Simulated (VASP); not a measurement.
**Workfunction calculation of BaTiO3 (part 2 of 2)**

Continued. System: BaTiO3 (slab, 10 atoms in the cell). Method: Kohn-Sham DFT of a periodic cell, PBE, VASP PAW PBE potentials, recommended, no spin polarisation (VASP 6.6.1); cutoff 230 eV, 7×7×1 k-mesh, Gaussian smearing of 0.03 eV. 

Geometry of the input (Å; fractional positions):
```
3.7078  0.0000  0.0000
0.0000  3.7078  0.0000
0.0000  0.0000  19.5617
Ba 1.0000  0.0000  0.3315
Ba 0.0000  0.0000  0.5573
O  0.5000  0.5000  0.3370
O  0.0000  0.5000  0.4424
O  0.5000  0.0000  0.4424
O  0.5000  0.5000  0.5569
O  0.0000  0.5000  0.6671
O  0.5000  0.0000  0.6671
Ti 0.5000  0.5000  0.4367
Ti 0.5000  0.5000  0.6562
```

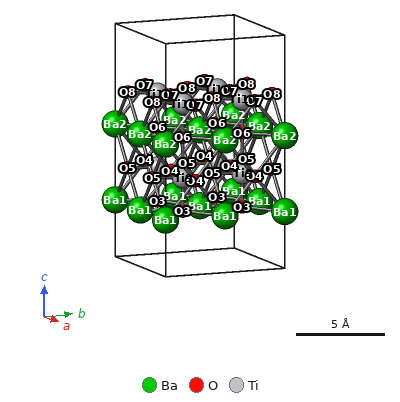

*The input geometry (ball-and-stick view of the 2 × 2 repeat of the cell, with the vacuum cut short, seen slightly off an axis; atoms are numbered from 1 in the order of the input).*

## Parts of OUTCAR, continued
```
 k-point     1 :       0.0000    0.0000    0.0000
  band No.  band energies     occupation
      1     -57.4799      2.00000
      2     -56.1584      2.00000
      3     -33.8321      2.00000
      4     -33.8321      2.00000
      5     -33.7931      2.00000
      6     -32.5920      2.00000
      7     -32.4365      2.00000
      8     -32.4365      2.00000
      9     -27.3323      2.00000
     10     -25.3401      2.00000
     11     -19.6238      2.00000
     12     -18.8180      2.00000
     13     -18.2445      2.00000
     14     -17.8320      2.00000
     15     -17.3910      2.00000
     16     -17.0719      2.00000
     17     -12.6105      2.00000
     18     -12.1480      2.00000
     19     -12.1480      2.00000
     20     -10.4798      2.00000
     21     -10.3293      2.00000
     22     -10.3293      2.00000
     23      -4.1373      2.00000
     24      -4.0891      2.00000
     25      -4.0891      2.00000
     26      -3.8951      2.00000
     27      -3.2636      2.00000
     28      -2.7669      2.00000
     29      -2.7669      2.00000
     30      -2.7555      2.00000
     31      -2.4236      2.00000
     32      -2.4236      2.00000
     33      -2.2161      2.00000
     34      -2.1226      2.00000
     35      -2.1226      2.00000
     36      -1.5618      2.00000
     37      -1.5618      2.00000
     38      -1.3572      2.00000
     39      -0.3171      2.00000
     40      -0.3171      2.00000
     41       0.5725      2.00000
     42       0.9172      0.00000
     43       1.4276      0.00000
     44       1.4276      0.00000
     45       2.0962      0.00000
     46       2.4030      0.00000
     47       2.9290      0.00000
     48       3.0410      0.00000

 k-point     2 :       0.1429    0.0000    0.0000
  band No.  band energies     occupation
      1     -57.4780      2.00000
      2     -56.1565      2.00000
      3     -33.8606      2.00000
      4     -33.8310      2.00000
      5     -33.7915      2.00000
      6     -32.5906      2.00000
      7     -32.4631      2.00000
      8     -32.4354      2.00000
      9     -27.2965      2.00000
     10     -25.2971      2.00000
     11     -19.5109      2.00000
     12     -18.7509      2.00000
     13     -18.3385      2.00000
     14     -17.7499      2.00000
     15     -17.4529      2.00000
     16     -17.0063      2.00000
     17     -12.6041      2.00000
     18     -12.1221      2.00000
     19     -12.0884      2.00000
     20     -10.4774      2.00000
     21     -10.3138      2.00000
     22     -10.2595      2.00000
     23      -4.4610      2.00000
     24      -4.2556      2.00000
     25      -4.1151      2.00000
     26      -3.9851      2.00000
     27      -3.5980      2.00000
     28      -3.0586      2.00000
     29      -2.9411      2.00000
     30      -2.8637      2.00000
     31      -2.6436      2.00000
     32      -2.4609      2.00000
     33      -2.3723      2.00000
     34      -2.3301      2.00000
     35      -2.1960      2.00000
     36      -1.8308      2.00000
     37      -1.7413      2.00000
     38      -1.2606      2.00000
     39      -0.6191      2.00000
     40      -0.5481      2.00000
     41       0.7788      0.51327
     42       1.4468      0.00000
     43       1.4511      0.00000
     44       1.5278      0.00000
     45       2.6723      0.00000
     46       2.9229      0.00000
     47       3.0054      0.00000
     48       3.0794      0.00000

 k-point     3 :       0.2857    0.0000    0.0000
  band No.  band energies     occupation
      1     -57.4763      2.00000
      2     -56.1548      2.00000
      3     -33.9238      2.00000
      4     -33.8283      2.00000
      5     -33.7880      2.00000
      6     -32.5874      2.00000
      7     -32.5220      2.00000
      8     -32.4330      2.00000
      9     -27.2142      2.00000
     10     -25.1975      2.00000
     11     -19.3582      2.00000
     12     -18.5452      2.00000
     13     -18.5126      2.00000
     14     -17.8247      2.00000
     15     -17.4135      2.00000
     16     -16.7794      2.00000
     17     -12.5706      2.00000
     18     -12.0756      2.00000
     19     -11.9485      2.00000
     20     -10.4684      2.00000
     21     -10.2728      2.00000
     22     -10.0931      2.00000
     23      -5.3700      2.00000
     24      -4.7230      2.00000
     25      -4.2223      2.00000
     26      -4.1579      2.00000
     27      -4.0330      2.00000
     28      -3.7830      2.00000
     29      -3.6801      2.00000
     30      -3.1688      2.00000
     31      -3.0077      2.00000
     32      -2.9843      2.00000
     33      -2.7437      2.00000
     34      -2.4244      2.00000
     35      -2.4222      2.00000
     36      -2.2619      2.00000
     37      -1.7712      2.00000
     38      -1.3060      2.00000
     39      -1.1444      2.00000
     40      -1.0571      2.00000
     41       1.3686      0.00000
     42       1.5249      0.00000
     43       2.2090      0.00000
     44       2.4423      0.00000
     45       3.1279      0.00000
     46       3.4908      0.00000
     47       3.6205      0.00000
     48       3.8170      0.00000

 k-point     4 :       0.4286    0.0000    0.0000
  band No.  band energies     occupation
      1     -57.4756      2.00000
      2     -56.1541      2.00000
      3     -33.9736      2.00000
      4     -33.8263      2.00000
      5     -33.7852      2.00000
      6     -32.5848      2.00000
      7     -32.5685      2.00000
      8     -32.4311      2.00000
      9     -27.1458      2.00000
     10     -25.1138      2.00000
     11     -19.3409      2.00000
     12     -18.6750      2.00000
     13     -18.2399      2.00000
     14     -17.9904      2.00000
     15     -17.3360      2.00000
     16     -16.5159      2.00000
     17     -12.5246      2.00000
     18     -12.0457      2.00000
     19     -11.8293      2.00000
     20     -10.4565      2.00000
     21     -10.2286      2.00000
     22      -9.9486      2.00000
     23      -6.1498      2.00000
     24      -5.1652      2.00000
     25      -4.4527      2.00000
     26      -4.3709      2.00000
     27      -4.2426      2.00000
     28      -4.2163      2.00000
     29      -4.1603      2.00000
     30      -3.7043      2.00000
     31      -3.4407      2.00000
     32      -3.2276      2.00000
     33      -2.8340      2.00000
     34      -2.6783      2.00000
     35      -2.5401      2.00000
     36      -2.3209      2.00000
     37      -1.7632      2.00000
     38      -1.5519      2.00000
     39      -1.5479      2.00000
     40      -1.1870      2.00000
     41       1.5746      0.00000
     42       2.2695      0.00000
     43       2.9369      0.00000
     44       3.1554      0.00000
     45       3.1735      0.00000
     46       3.3272      0.00000
     47       3.9093      0.00000
     48       4.3244      0.00000

 k-point     5 :       0.1429    0.1429    0.0000
  band No.  band energies     occupation
      1     -57.4782      2.00000
      2     -56.1567      2.00000
      3     -33.8602      2.00000
      4     -33.8587      2.00000
      5     -33.7901      2.00000
      6     -32.5893      2.00000
      7     -32.4626      2.00000
      8     -32.4614      2.00000
      9     -27.2627      2.00000
     10     -25.2567      2.00000
     11     -19.3904      2.00000
     12     -18.7032      2.00000
     13     -18.4056      2.00000
     14     -17.7009      2.00000
     15     -17.4536      2.00000
     16     -16.9617      2.00000
     17     -12.5898      2.00000
     18     -12.3810      2.00000
     19     -11.8695      2.00000
     20     -10.5744      2.00000
     21     -10.4765      2.00000
     22     -10.0306      2.00000
     23      -4.6439      2.00000
     24      -4.4208      2.00000
     25      -4.3435      2.00000
     26      -4.0770      2.00000
     27      -3.6239      2.00000
     28      -3.5821      2.00000
     29      -3.2256      2.00000
     30      -3.0479      2.00000
     31      -2.8057      2.00000
     32      -2.6602      2.00000
     33      -2.5068      2.00000
     34      -2.4122      2.00000
     35      -2.2646      2.00000
     36      -1.8505      2.00000
     37      -1.7458      2.00000
     38      -1.2739      2.00000
     39      -1.2092      2.00000
     40      -0.4015      2.00000
     41       0.9690      0.00000
     42       1.6088      0.00000
     43       1.6284      0.00000
     44       1.7817      0.00000
     45       3.0201      0.00000
     46       3.0686      0.00000
     47       3.1438      0.00000
     48       3.2611      0.00000

 [... the levels of 4 k-points are left out ...]

 k-point    10 :       0.4286    0.4286    0.0000
  band No.  band energies     occupation
      1     -57.4702      2.00000
      2     -56.1488      2.00000
      3     -33.9648      2.00000
      4     -33.9645      2.00000
      5     -33.7787      2.00000
      6     -32.5789      2.00000
      7     -32.5603      2.00000
      8     -32.5601      2.00000
      9     -27.0117      2.00000
     10     -24.9631      2.00000
     11     -18.5214      2.00000
     12     -18.2077      2.00000
     13     -18.1916      2.00000
     14     -17.6653      2.00000
     15     -16.5064      2.00000
     16     -16.4689      2.00000
     17     -13.1939      2.00000
     18     -13.0661      2.00000
     19     -12.5326      2.00000
     20     -11.3992      2.00000
     21     -11.2694      2.00000
     22     -10.5640      2.00000
     23      -6.1353      2.00000
     24      -6.1194      2.00000
     25      -5.7956      2.00000
     26      -4.6088      2.00000
     27      -4.5242      2.00000
     28      -4.4098      2.00000
     29      -4.4072      2.00000
     30      -4.1060      2.00000
     31      -3.8536      2.00000
     32      -3.2002      2.00000
     33      -2.5807      2.00000
     34      -2.5334      2.00000
     35      -2.1042      2.00000
     36      -1.8607      2.00000
     37      -1.0918      2.00000
     38      -1.0579      2.00000
     39      -0.8359      2.00000
     40       0.7653      0.98673
     41       3.1190      0.00000
     42       3.1708      0.00000
     43       3.2785      0.00000
     44       3.5377      0.00000
     45       3.7316      0.00000
     46       4.0098      0.00000
     47       4.4712      0.00000
     48       4.5177      0.00000

------------------------ aborting loop because EDIFF is reached ----------------------------------------

  FORCE on cell =-STRESS in cart. coord.  units (eV):
  Direction    XX          YY          ZZ          XY          YZ          ZX
  --------------------------------------------------------------------------------------
  -------------------------------------------------------------------------------------
  Total      -55.1731378    -55.1731378    -79.6362431      0.0000000     -0.0000000      0.0000000
  in kB     -328.6974962   -328.6974962   -474.4380107      0.0000000     -0.0000000      0.0000000
  external PRESSURE =    -377.2776677 kB  Pullay stress =       0.0000000 kB

 VOLUME and BASIS-vectors are now :
 -----------------------------------------------------------------------------
  energy-cutoff  :      230.00
  volume of cell :      268.93
      direct lattice vectors                 reciprocal lattice vectors
     3.707810000  0.000000000  0.000000000     0.269700983  0.000000000  0.000000000
     0.000000000  3.707810000  0.000000000     0.000000000  0.269700983  0.000000000
     0.000000000  0.000000000 19.561715000     0.000000000  0.000000000  0.051120262

 POSITION                                       TOTAL-FORCE (eV/Angst)
 -----------------------------------------------------------------------------------
      0.00000      0.00000      6.48508         0.000000      0.000000     -0.001549
      0.00000      0.00000     10.90137         0.000000     -0.000000      0.001586
      1.85390      1.85390      6.59154         0.000000     -0.000000     -0.005401
      0.00000      1.85390      8.65471         0.000000      0.000000      0.000968
      1.85390      0.00000      8.65471         0.000000      0.000000      0.000968
      1.85390      1.85390     10.89418        -0.000000      0.000000      0.007361
      0.00000      1.85390     13.05054         0.000000      0.000000      0.000386
      1.85390      0.00000     13.05054         0.000000      0.000000      0.000386
      1.85390      1.85390      8.54346         0.000000      0.000000      0.004433
      1.85390      1.85390     12.83635         0.000000      0.000000     -0.009139
 -----------------------------------------------------------------------------------
    total drift:                                0.000000      0.000000      0.014489

  FREE ENERGIE OF THE ION-ELECTRON SYSTEM (eV)
  ---------------------------------------------------
  free  energy   TOTEN  =       -78.7518271128 eV

  energy  without entropy=      -78.7493297688  energy(sigma->0) =      -78.75057844
```

## CONTCAR
```
BaTiO3
   1.00000000000000
     3.7078099999999998    0.0000000000000000    0.0000000000000000
     0.0000000000000000    3.7078099999999998    0.0000000000000000
     0.0000000000000000    0.0000000000000000   19.5617149999999995
  Ba              O               Ti
     2     6     2
Direct
     0.0000000000000000    0.0000000000000000    0.3315190584722885
     0.0000000000000000    0.0000000000000000    0.5572808903074105
     0.5000000000000000    0.5000000000000000    0.3369611647214938
     0.0000000000000000    0.5000000000000000    0.4424309313885857
     0.5000000000000000    0.0000000000000000    0.4424309313885857
     0.5000000000000000    0.5000000000000000    0.5569131101663061
     0.0000000000000000    0.5000000000000000    0.6671472359999129
     0.5000000000000000    0.0000000000000000    0.6671472359999129
     0.5000000000000000    0.5000000000000000    0.4367437932452560
     0.5000000000000000    0.5000000000000000    0.6561977583102561

  0.00000000E+00  0.00000000E+00  0.00000000E+00
  0.00000000E+00  0.00000000E+00  0.00000000E+00
  0.00000000E+00  0.00000000E+00  0.00000000E+00
  0.00000000E+00  0.00000000E+00  0.00000000E+00
  0.00000000E+00  0.00000000E+00  0.00000000E+00
  0.00000000E+00  0.00000000E+00  0.00000000E+00
  0.00000000E+00  0.00000000E+00  0.00000000E+00
  0.00000000E+00  0.00000000E+00  0.00000000E+00
  0.00000000E+00  0.00000000E+00  0.00000000E+00
  0.00000000E+00  0.00000000E+00  0.00000000E+00
```

## Results in brief

| quantity | value |
| --- | --- |
| outcome | converged |
| electrons treated | 80 |
| free energy | −78.7518 eV |
| Fermi energy of the self-consistent step | 0.765 eV |
| gap on the k-point mesh | none (metallic) |
| largest force (length of the vector) | 0.009 eV/Å |
| hardware | 4 threads of Intel Xeon @ 2.90GHz (Ice Lake), 64 GiB of memory available, shared host |
| wall time | 33 s (CPU time 2.2 min) |
| peak memory | 0.19 GiB |

Checking the settings:

A setting needs another look in the VASP run above. ENCUT = 230 eV lies below the default cutoff (ENMAX) of the O potential. An incomplete basis shows most in the stress, where it acts as a false pressure (Pulay stress), and so also in a relaxed cell. The usual choice for stresses is about 1.3 times the largest ENMAX.

The run was repeated with this line in the INCAR, all else as before:

```
ENCUT = 520
```

|  | first run | second run |
| --- | --- | --- |
| pressure (GPa) | -37.73 | 9.68 |
| largest force on an atom (eV/Å) | 0.009 | 0.286 |

With the change the pressure rises by 47.41 GPa and the largest force rises by 0.277 eV/Å. As far as this setting goes, the second run's values are the better ones. The other settings and the input cell are as before, and weren't tested.

Both runs used VASP 6.6.1, the later one in a build with local bug fixes that don't change this comparison. The second took 250 s on one core of an Intel Xeon 6975P-C, on a shared host.

The run was launched with:

```sh
cat potpaw_PBE.64/Ba_sv/POTCAR potpaw_PBE.64/O/POTCAR potpaw_PBE.64/Ti_sv/POTCAR > POTCAR
mpirun -np 4 vasp_std > vasp.out
```
